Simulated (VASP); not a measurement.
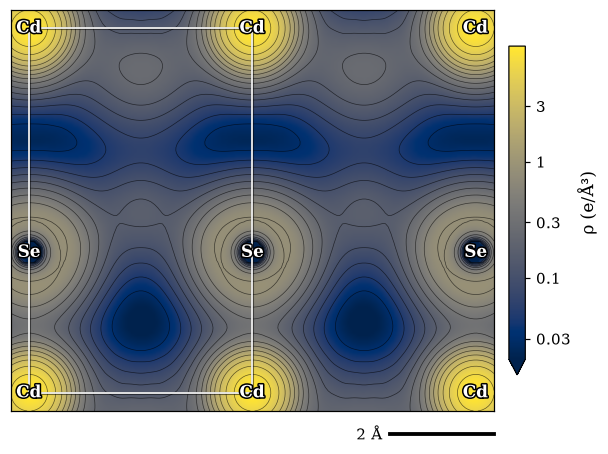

The picture shows: CdSe (slab). Valence charge density (pseudo) on the (001) plane of the calculation cell.

Not relaxed (largest force component 1.2 eV/Å).

Method: Kohn-Sham DFT of a periodic cell, PBEsol, VASP PAW PBE potentials, recommended in VASP 6.6.1.

```
Cd Se
1.0
     4.30000    0.00000    0.00000
     0.00000    7.02000    0.00000
     0.00000    0.00000   17.41303
Cd Se
8 8
Direct
  0.00000 0.00000 0.14357
  0.50000 0.50000 0.21486
  0.50000 0.00000 0.35743
  0.00000 0.50000 0.42871
  0.00000 0.00000 0.57129
  0.50000 0.50000 0.64257
  0.50000 0.00000 0.78514
  0.00000 0.50000 0.85643
  0.00000 0.38500 0.14357
  0.50000 0.88500 0.21486
  0.50000 0.38500 0.35743
  0.00000 0.88500 0.42871
  0.00000 0.38500 0.57129
  0.50000 0.88500 0.64257
  0.50000 0.38500 0.78514
  0.00000 0.88500 0.85643
```

Question: Describe what can be read from this map.

Answer:
- The section cuts through Cd and Se sites.
- Cd–Se (2.70 Å): ρ is about 0.34 e/Å³ halfway.
- Between the atoms the lowest density in this plane is 0.02 e/Å³.

Cost: the VASP run behind this needed 3.4 min of wall time on 8 MPI ranks of Intel Xeon Platinum 8488C (Sapphire Rapids). The command was `mpirun -np 8 vasp_std > vasp.out`. The host was shared, so the time is rough.

Refining the calculation:

There is a warning in the output of the VASP run above:

```
The minimum charge density times volume of the cell along the axis
of the dipole correction is larger 1E-1, which could mean that your
workfunction is not accurate as there is no field free region in
your cell. Please consider either increasing the size of your cell
along the dipole correction (vacuum dimension) or perhaps
increasing the precision of your calculation.
```

The vacuum is too thin. The density hasn't died away where the dipole correction puts its step in the potential, so the correction isn't reliable.

The run was repeated with 8 Å more vacuum around the slab, and nothing else changed.

The warning no longer appears.

|  | first run | second run |
| --- | --- | --- |
| gap on the k mesh (eV) | 0.38 | 0.48 |
| energy per atom, σ → 0 (eV) | -2.9517 | -2.9458 |
| largest force on an atom (eV/Å) | 1.224 | 1.312 |

With the change the largest force rises by 0.088 eV/Å and the energy per atom rises by 0.0059 eV. As far as this setting goes, the second run's values are the better ones. The other settings are as before, and weren't tested. A separate warning, that VASP found no points to average the vacuum level over, does appear in the second run's output, so the level should be checked against the potential.

Both runs used VASP 6.6.1, the later one in a build with local bug fixes that don't change this comparison. The second took 33 min on one core of an Intel Xeon Platinum 8375C, on a shared host.
